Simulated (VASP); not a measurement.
## Geometry relaxation of Al3GaSb4 (part 1 of 4)

- system: Al3GaSb4 (Cm, 8 atoms in the cell)
- method: Kohn-Sham DFT of a periodic cell, PBEsol, VASP PAW PBE potentials, recommended, no spin polarisation (VASP 6.6.1)

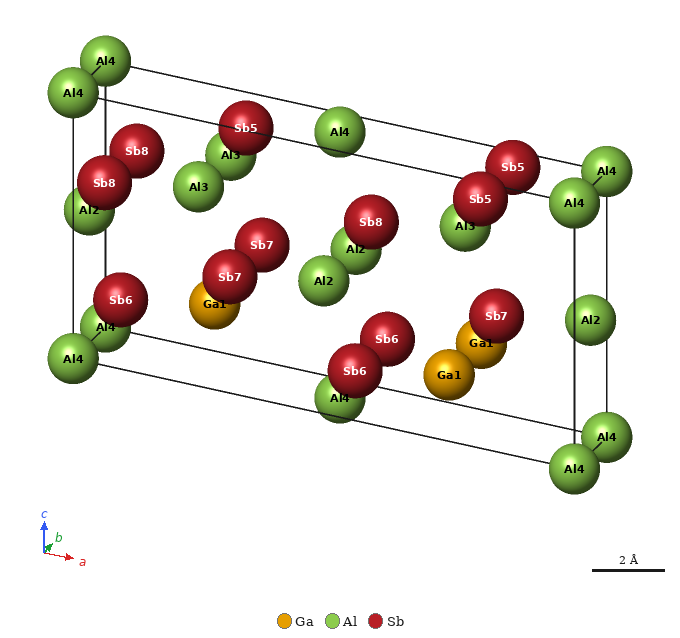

*The input geometry (spheres-only view of the cell 2 times as large as that of the calculation, set on its symmetry axes, seen slightly off an axis; atoms are numbered from 1 in the order of the input).*

**INCAR**
```
PREC = Accurate
ENCUT = 200
EDIFF = 1E-6
ISMEAR = 0
SIGMA = 0.02
LREAL = False
LASPH = True
NELM = 80
ALGO = Fast
ISIF = 3
LWAVE = False
LCHARG = False
GGA = PS
IBRION = 2
NSW = 40
EDIFFG = -0.02
KPAR = 2
```

**KPOINTS**
```
regular mesh
0
Gamma
  8 8 5
```

**POSCAR**
```
Al3GaSb4
1.0
    0.0000000000     -3.0865419400     -3.0865419400
    3.0865419400      6.1730838700     -3.0865419400
    6.1730838700     -3.0865419400      3.0865419400
Ga Al Sb
1 3 4
Direct
    0.7500000000      0.5000000000      0.2500000000
    0.5000000000      0.0000000000      0.5000000000
    0.2500000000      0.5000000000      0.7500000000
    0.0000000000      0.0000000000      0.0000000000
    0.8125000000      0.6250000000      0.9375000000
    0.5625000000      0.1250000000      0.1875000000
    0.3125000000      0.6250000000      0.4375000000
    0.0625000000      0.1250000000      0.6875000000
```

Machine: 2 threads of Intel Xeon (Sapphire Rapids), 256 GiB of memory available, shared host.

Command:
```bash
cat potpaw_PBE.64/Ga_d/POTCAR potpaw_PBE.64/Al/POTCAR potpaw_PBE.64/Sb/POTCAR > POTCAR
mpirun -np 2 vasp_std > vasp.out
```

**OSZICAR**
```
N       E                     dE             d eps       ncg     rms          rms(c)
DAV:   1     0.120948692388E+03    0.12095E+03   -0.97238E+03  5124   0.668E+02
DAV:   2    -0.262776937565E+02   -0.14723E+03   -0.14452E+03  6026   0.177E+02
DAV:   3    -0.346618722626E+02   -0.83842E+01   -0.83515E+01  5830   0.462E+01
DAV:   4    -0.348081683881E+02   -0.14630E+00   -0.14608E+00  6600   0.665E+00
DAV:   5    -0.348116470367E+02   -0.34786E-02   -0.34774E-02  6326   0.897E-01    0.757E+00
RMM:   6    -0.343904844536E+02    0.42116E+00   -0.61603E-01  5174   0.466E+00    0.448E+00
RMM:   7    -0.342773454816E+02    0.11314E+00   -0.64029E-01  5120   0.398E+00    0.660E-01
RMM:   8    -0.342735107503E+02    0.38347E-02   -0.79300E-02  5828   0.188E+00    0.351E-01
RMM:   9    -0.342740670111E+02   -0.55626E-03   -0.17921E-02  5183   0.639E-01    0.100E-01
RMM:  10    -0.342738317297E+02    0.23528E-03   -0.30694E-03  5549   0.318E-01    0.137E-01
RMM:  11    -0.342739195812E+02   -0.87851E-04   -0.57193E-04  6162   0.133E-01    0.907E-02
RMM:  12    -0.342739096060E+02    0.99752E-05   -0.25599E-04  5294   0.931E-02    0.194E-02
RMM:  13    -0.342739107022E+02   -0.10961E-05   -0.27277E-05  5843   0.348E-02    0.136E-02
RMM:  14    -0.342739108885E+02   -0.18634E-06   -0.81028E-06  4305   0.168E-02
   1 F= -.34273911E+02 E0= -.34273911E+02  d E =-.342739E+02
       N       E                     dE             d eps       ncg     rms          rms(c)
DAV:   1    -0.388030134164E+02   -0.45291E+01   -0.73414E+01  6262   0.687E+01    0.128E+01
RMM:   2    -0.350510667245E+02    0.37519E+01   -0.12415E+01  6530   0.245E+01    0.537E+00
RMM:   3    -0.342173956417E+02    0.83367E+00   -0.14018E+00  5660   0.592E+00    0.183E+00
RMM:   4    -0.341181963135E+02    0.99199E-01   -0.36882E-01  6209   0.302E+00    0.123E+00
RMM:   5    -0.341146073934E+02    0.35889E-02   -0.41420E-02  5611   0.125E+00    0.901E-01
RMM:   6    -0.341057205832E+02    0.88868E-02   -0.18697E-02  5594   0.958E-01    0.185E-01
RMM:   7    -0.341051456129E+02    0.57497E-03   -0.51765E-03  6285   0.516E-01    0.108E-01
RMM:   8    -0.341052267812E+02   -0.81168E-04   -0.11052E-03  6563   0.204E-01    0.115E-01
RMM:   9    -0.341052362170E+02   -0.94357E-05   -0.15777E-04  6108   0.799E-02    0.522E-02
RMM:  10    -0.341052198271E+02    0.16390E-04   -0.11256E-04  4983   0.646E-02    0.522E-02
RMM:  11    -0.341052181895E+02    0.16377E-05   -0.21800E-05  5516   0.296E-02    0.177E-02
RMM:  12    -0.341052193488E+02   -0.11593E-05   -0.24936E-05  5269   0.231E-02    0.692E-03
RMM:  13    -0.341052178742E+02    0.14746E-05   -0.40495E-06  3649   0.145E-02    0.506E-03
RMM:  14    -0.341052187772E+02   -0.90304E-06   -0.22918E-06  3074   0.108E-02
   2 F= -.34105219E+02 E0= -.34105219E+02  d E =0.168692E+00
       N       E                     dE             d eps       ncg     rms          rms(c)
DAV:   1    -0.359324987972E+02   -0.18273E+01   -0.24686E+01  6404   0.509E+01    0.622E+00
RMM:   2    -0.349237330365E+02    0.10088E+01   -0.20099E+00  6553   0.110E+01    0.319E+00
RMM:   3    -0.346123127243E+02    0.31142E+00   -0.10561E+00  5614   0.663E+00    0.435E-01
RMM:   4    -0.345924011616E+02    0.19912E-01   -0.13201E-01  6363   0.221E+00    0.443E-01
RMM:   5    -0.345897177134E+02    0.26834E-02   -0.16607E-02  6568   0.767E-01    0.317E-01
RMM:   6    -0.345889620099E+02    0.75570E-03   -0.83811E-03  5182   0.560E-01    0.900E-02
RMM:   7    -0.345887439971E+02    0.21801E-03   -0.15864E-03  5735   0.265E-01    0.568E-02
RMM:   8    -0.345887958816E+02   -0.51885E-04   -0.62321E-04  5918   0.149E-01    0.406E-02
RMM:   9    -0.345887615846E+02    0.34297E-04   -0.20322E-04  5597   0.858E-02    0.137E-02
RMM:  10    -0.345887664355E+02   -0.48509E-05   -0.45593E-05  6128   0.395E-02    0.436E-03
RMM:  11    -0.345887663650E+02    0.70564E-07   -0.97608E-06  5048   0.200E-02
   3 F= -.34588766E+02 E0= -.34588766E+02  d E =-.314855E+00
       N       E                     dE             d eps       ncg     rms          rms(c)
DAV:   1    -0.345893339974E+02   -0.56756E-03   -0.73463E-03  5622   0.774E-01    0.113E-01
RMM:   2    -0.345890083320E+02    0.32567E-03   -0.69352E-04  6507   0.194E-01    0.556E-02
RMM:   3    -0.345889178312E+02    0.90501E-04   -0.27162E-04  5478   0.102E-01    0.951E-03
RMM:   4    -0.345889136317E+02    0.41995E-05   -0.36365E-05  5740   0.363E-02    0.908E-03
RMM:   5    -0.345889128372E+02    0.79452E-06   -0.44777E-06  3778   0.140E-02
   4 F= -.34588913E+02 E0= -.34588913E+02  d E =-.315002E+00
       N       E                     dE             d eps       ncg     rms          rms(c)
DAV:   1    -0.345905925199E+02   -0.16789E-02   -0.34575E-02  5120   0.899E-01    0.520E-02
RMM:   2    -0.345907438337E+02   -0.15131E-03   -0.17817E-03  4987   0.189E-01    0.224E-02
RMM:   3    -0.345907641389E+02   -0.20305E-04   -0.27908E-04  6152   0.830E-02    0.113E-02
RMM:   4    -0.345907680123E+02   -0.38734E-05   -0.52996E-05  5777   0.369E-02    0.826E-03
RMM:   5    -0.345907682110E+02   -0.19871E-06   -0.54529E-06  3864   0.151E-02
   5 F= -.34590768E+02 E0= -.34590768E+02  d E =-.185537E-02
       N       E                     dE             d eps       ncg     rms          rms(c)
DAV:   1    -0.345913108087E+02   -0.54280E-03   -0.52357E-02  5032   0.111E+00    0.652E-02
RMM:   2    -0.345915405282E+02   -0.22972E-03   -0.27054E-03  4964   0.232E-01    0.277E-02
RMM:   3    -0.345915733637E+02   -0.32835E-04   -0.43804E-04  6158   0.104E-01    0.137E-02
RMM:   4    -0.345915794619E+02   -0.60982E-05   -0.81086E-05  5953   0.445E-02    0.101E-02
RMM:   5    -0.345915798277E+02   -0.36585E-06   -0.84710E-06  4524   0.177E-02
   6 F= -.34591580E+02 E0= -.34591580E+02  d E =-.266699E-02
       N       E                     dE             d eps       ncg     rms          rms(c)
DAV:   1    -0.345918237883E+02   -0.24433E-03   -0.60968E-03  6116   0.489E-01    0.516E-02
RMM:   2    -0.345918054450E+02    0.18343E-04   -0.31631E-04  5996   0.124E-01    0.214E-02
RMM:   3    -0.345917971797E+02    0.82653E-05   -0.57758E-05  5495   0.470E-02    0.882E-03
RMM:   4    -0.345917965428E+02    0.63690E-06   -0.13505E-05  4999   0.279E-02    0.613E-03
RMM:   5    -0.345917959078E+02    0.63501E-06   -0.20682E-06  2991   0.106E-02
   7 F= -.34591796E+02 E0= -.34591796E+02  d E =-.216080E-03
       N       E                     dE             d eps       ncg     rms          rms(c)
DAV:   1    -0.345918386000E+02   -0.42057E-04   -0.18238E-03  5756   0.268E-01    0.277E-02
RMM:   2    -0.345918332611E+02    0.53389E-05   -0.97834E-05  5997   0.689E-02    0.114E-02
RMM:   3    -0.345918306192E+02    0.26419E-05   -0.17323E-05  5062   0.262E-02    0.504E-03
RMM:   4    -0.345918302741E+02    0.34511E-06   -0.40788E-06  3593   0.183E-02
   8 F= -.34591830E+02 E0= -.34591830E+02  d E =-.250446E-03
```

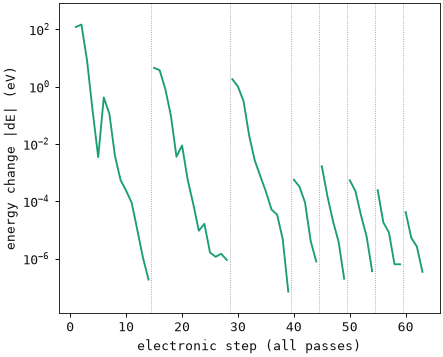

*Convergence of the self-consistent field: energy change |dE| against the electronic step. Each stretch between dotted lines is the SCF of one geometry step of a relaxation.*

The 8 ionic steps take 4 to 14 electronic steps each. The density is held fixed in the first few steps, and dE rises again when its update begins.

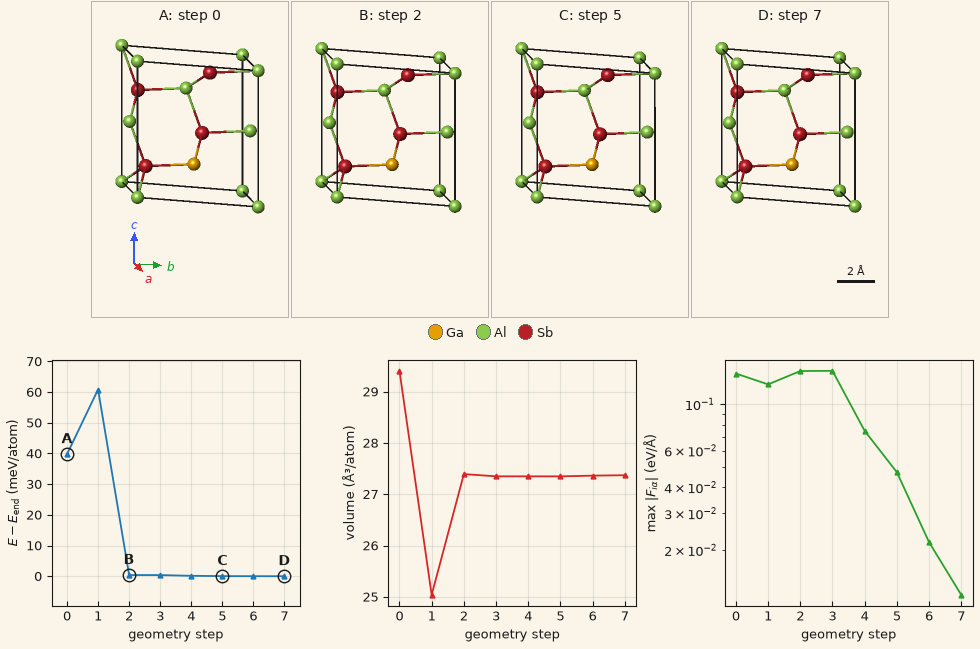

*Frames of the relaxation (ball-and-stick view of the cell of the calculation, seen slightly off an axis) above the curves, on which the letters mark them (steps are counted from 0).*

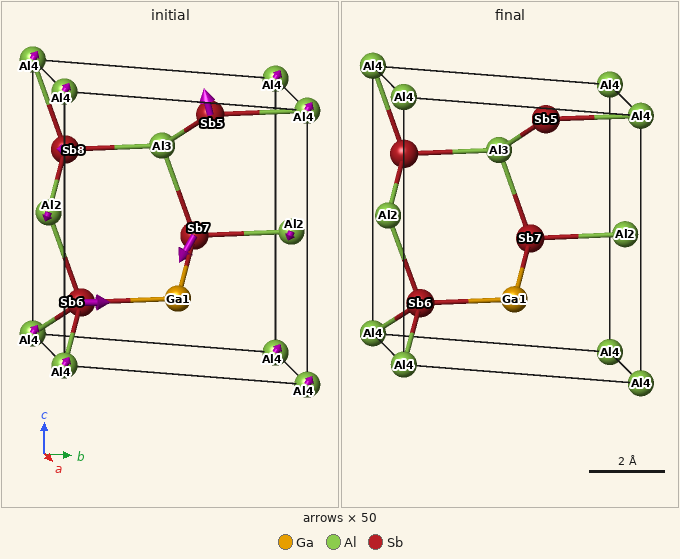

*Before (left) and after (right) the relaxation, at one scale (ball-and-stick view of the cell of the calculation, seen slightly off an axis). The pink arrows give the displacements (without the part carried along by the change of the cell), magnified 50 times.*

The atom that moves furthest relative to the cell is Sb7 (0.017 Å). Largest moves by element: Sb 0.017 Å, Al 0.005 Å, Ga 0.002 Å. Cell: a 4.365 → 4.263 Å (−2.3 %), b 7.560 → 7.381 Å (−2.4 %), c 7.560 → 7.382 Å (−2.4 %). Volume −6.9 %. Among the contacts that change: Ga1–Sb6 2.673 → 2.592 Å, Ga1–Sb5 2.673 → 2.596 Å, Al2–Sb6 2.673 → 2.612 Å, Al2–Sb7 2.673 → 2.616 Å. The space group stays Cm (No. 8). Over 7 geometry steps the energy falls by 39.7 meV per atom. Largest force component: 0.14 eV/Å at the start, 0.012 eV/Å at the end. (Atoms are counted from 1 in the order of the input.)

**Parts of OUTCAR**
```
PREC = Accurate
   ENCUT = 200
   EDIFF = 1E-6
   ISMEAR = 0
   LREAL = False
   LASPH = True
   NELM = 80
   ISIF = 3
   GGA = PS
   IBRION = 2
   NSW = 40
   EDIFFG = -0.02

 ion  position               nearest neighbor table
   1  0.750  0.500  0.250-   5 2.67   6 2.67   7 2.67   7 2.67
   2  0.500  0.000  0.500-   6 2.67   7 2.67   8 2.67   8 2.67
   3  0.250  0.500  0.750-   7 2.67   8 2.67   5 2.67   5 2.67
   4  0.000  0.000  0.000-   5 2.67   8 2.67   6 2.67   6 2.67
   5  0.812  0.625  0.938-   1 2.67   4 2.67   3 2.67   3 2.67
   6  0.562  0.125  0.188-   1 2.67   2 2.67   4 2.67   4 2.67
   7  0.312  0.625  0.438-   2 2.67   3 2.67   1 2.67   1 2.67
   8  0.062  0.125  0.688-   3 2.67   4 2.67   2 2.67   2 2.67

  LATTYP: Found a base centered monoclinic cell.
 ALAT       =    14.4771649459
 B/A-ratio  =     0.3015113448
 C/A-ratio  =     0.5222329678
 COS(beta)  =    -0.1740776563

  Lattice vectors:

 A1 = (   3.0865419400,   3.0865419300,  -6.1730838800)
 A2 = (   3.0865419400,   6.1730838700,  -3.0865419400)
 A3 = (   6.1730838700,  -3.0865419400,   3.0865419400)

Analysis of symmetry for initial positions (statically):
=====================================================================
 Subroutine PRICEL returns:
 Original cell was already a primitive cell.

 Routine SETGRP: Setting up the symmetry group for a
 base centered monoclinic supercell.

 Subroutine GETGRP returns: Found  2 space group operations
 (whereof  2 operations were pure point group operations)
 out of a pool of  4 trial point group operations.

The static configuration has the point symmetry C_1h.

Analysis of symmetry for dynamics (positions and initial velocities):
=====================================================================
 Subroutine PRICEL returns:
 Original cell was already a primitive cell.

 Routine SETGRP: Setting up the symmetry group for a
 base centered monoclinic supercell.

 Subroutine GETGRP returns: Found  2 space group operations
 (whereof  2 operations were pure point group operations)
 out of a pool of  4 trial point group operations.

The dynamic configuration has the point symmetry C_1h.

 Subroutine INISYM returns: Found  2 space group operations
 (whereof  2 operations are pure point group operations),
 and found     1 'primitive' translations

----------------------------------------------------------------------------------------

                                     Primitive cell

  volume of cell :     235.2375

  direct lattice vectors                    reciprocal lattice vectors
     0.000000000 -3.086541940 -3.086541940     0.040498397 -0.121495190 -0.202491984
     3.086541940  6.173083870 -3.086541940     0.080996794  0.080996793 -0.080996793
     6.173083870 -3.086541940  3.086541940     0.121495190 -0.040498397  0.040498397

  length of vectors
     4.365029472  7.560452815  7.560452815     0.239591746  0.140290562  0.134317987

  position of ions in fractional coordinates (direct lattice)
     0.750000000  0.500000000  0.250000000
     0.500000000  0.000000000  0.500000000
     0.250000000  0.500000000  0.750000000
     0.000000000  0.000000000  0.000000000
     0.812500000  0.625000000  0.937500000
     0.562500000  0.125000000  0.187500000
     0.312500000  0.625000000  0.437500000
     0.062500000  0.125000000  0.687500000

  ion indices of the primitive-cell ions
   primitive index   ion index
                 1           1
                 2           2
                 3           3
                 4           4
                 5           5
                 6           6
                 7           7
                 8           8

----------------------------------------------------------------------------------------

 KPOINTS: regular mesh

Automatic generation of k-mesh.
 Grid dimensions read from file:
 generate k-points for:    8    8    5

 Generating k-lattice:

  Cartesian coordinates                     Fractional coordinates (reciprocal lattice)
     0.005062300 -0.015186899 -0.025311498     0.125000000 -0.000000000  0.000000000
     0.010124599  0.010124599 -0.010124599     0.000000000  0.125000000  0.000000000
     0.024299038 -0.008099679  0.008099679     0.000000000  0.000000000  0.200000000

  Length of vectors
     0.029948968  0.017536320  0.026863597

  Shift w.r.t. Gamma in fractional coordinates (k-lattice)
     0.000000000  0.000000000  0.000000000

 Subroutine IBZKPT returns following result:
 ===========================================

 Found     93 irreducible k-points:

 Following reciprocal coordinates:
            Coordinates               Weight
  0.000000  0.000000  0.000000      1.000000
  0.125000 -0.000000  0.000000      4.000000
  0.250000 -0.000000  0.000000      4.000000
  0.375000  0.000000  0.000000      4.000000
  0.500000 -0.000000  0.000000      2.000000
  0.000000  0.125000 -0.000000      2.000000
  0.125000  0.125000 -0.000000      4.000000
  0.250000  0.125000 -0.000000      4.000000
  0.375000  0.125000 -0.000000      4.000000
  0.500000  0.125000  0.000000      4.000000
 -0.375000  0.125000  0.000000      4.000000
 -0.250000  0.125000  0.000000      2.000000
  0.000000  0.250000 -0.000000      2.000000
  0.125000  0.250000 -0.000000      4.000000
  0.250000  0.250000 -0.000000      4.000000
  0.375000  0.250000  0.000000      4.000000
  0.500000  0.250000 -0.000000      2.000000
  0.000000  0.375000 -0.000000      2.000000
  0.125000  0.375000  0.000000      4.000000
  0.250000  0.375000 -0.000000      2.000000
  0.000000  0.500000 -0.000000      1.000000
  0.000000  0.000000  0.200000      2.000000
  0.125000  0.000000  0.200000      4.000000
  0.250000  0.000000  0.200000      4.000000
 [... further k-points ...]
```

(Continued in part 2 of 4.)

Timing: the PBEsol cell relaxation behind this (8 atoms in its input) took 4.1 min on 2 MPI ranks of Intel Xeon Platinum 8488C (Sapphire Rapids). The machine was shared, so the time is rough.

A closer look at the VASP input:

A setting needs another look in the VASP run above. ENCUT = 200 eV lies below the default cutoff (ENMAX) of the Ga_d potential. An incomplete basis shows most in the stress, where it acts as a false pressure (Pulay stress), and so also in a relaxed cell. The usual choice for stresses is about 1.3 times the largest ENMAX.

So the calculation was run again with this line in the INCAR, all else as before:

```
ENCUT = 380
```

|  | first run | second run |
| --- | --- | --- |
| relaxed volume per atom (Å³) | 27.37 | 29.13 |
| relaxed length of the first cell vector (Å) | 4.263 | 4.352 |
| relaxed length of the second cell vector (Å) | 7.381 | 7.537 |
| relaxed length of the third cell vector (Å) | 7.382 | 7.536 |
| gap on the k mesh (eV) | 0.80 | 0.73 |

With the change the relaxed volume per atom grows by 1.76 Å³ (6.4 %) and the gap falls by 0.07 eV. As far as this setting goes, the second run's values are the better ones. The other settings and the input cell are as before, and weren't tested.

Both runs used VASP 6.6.1, the later one in a build with local bug fixes that don't change this comparison. The second took 14 min on one core of an Intel Xeon Platinum 8259CL, on a shared host.
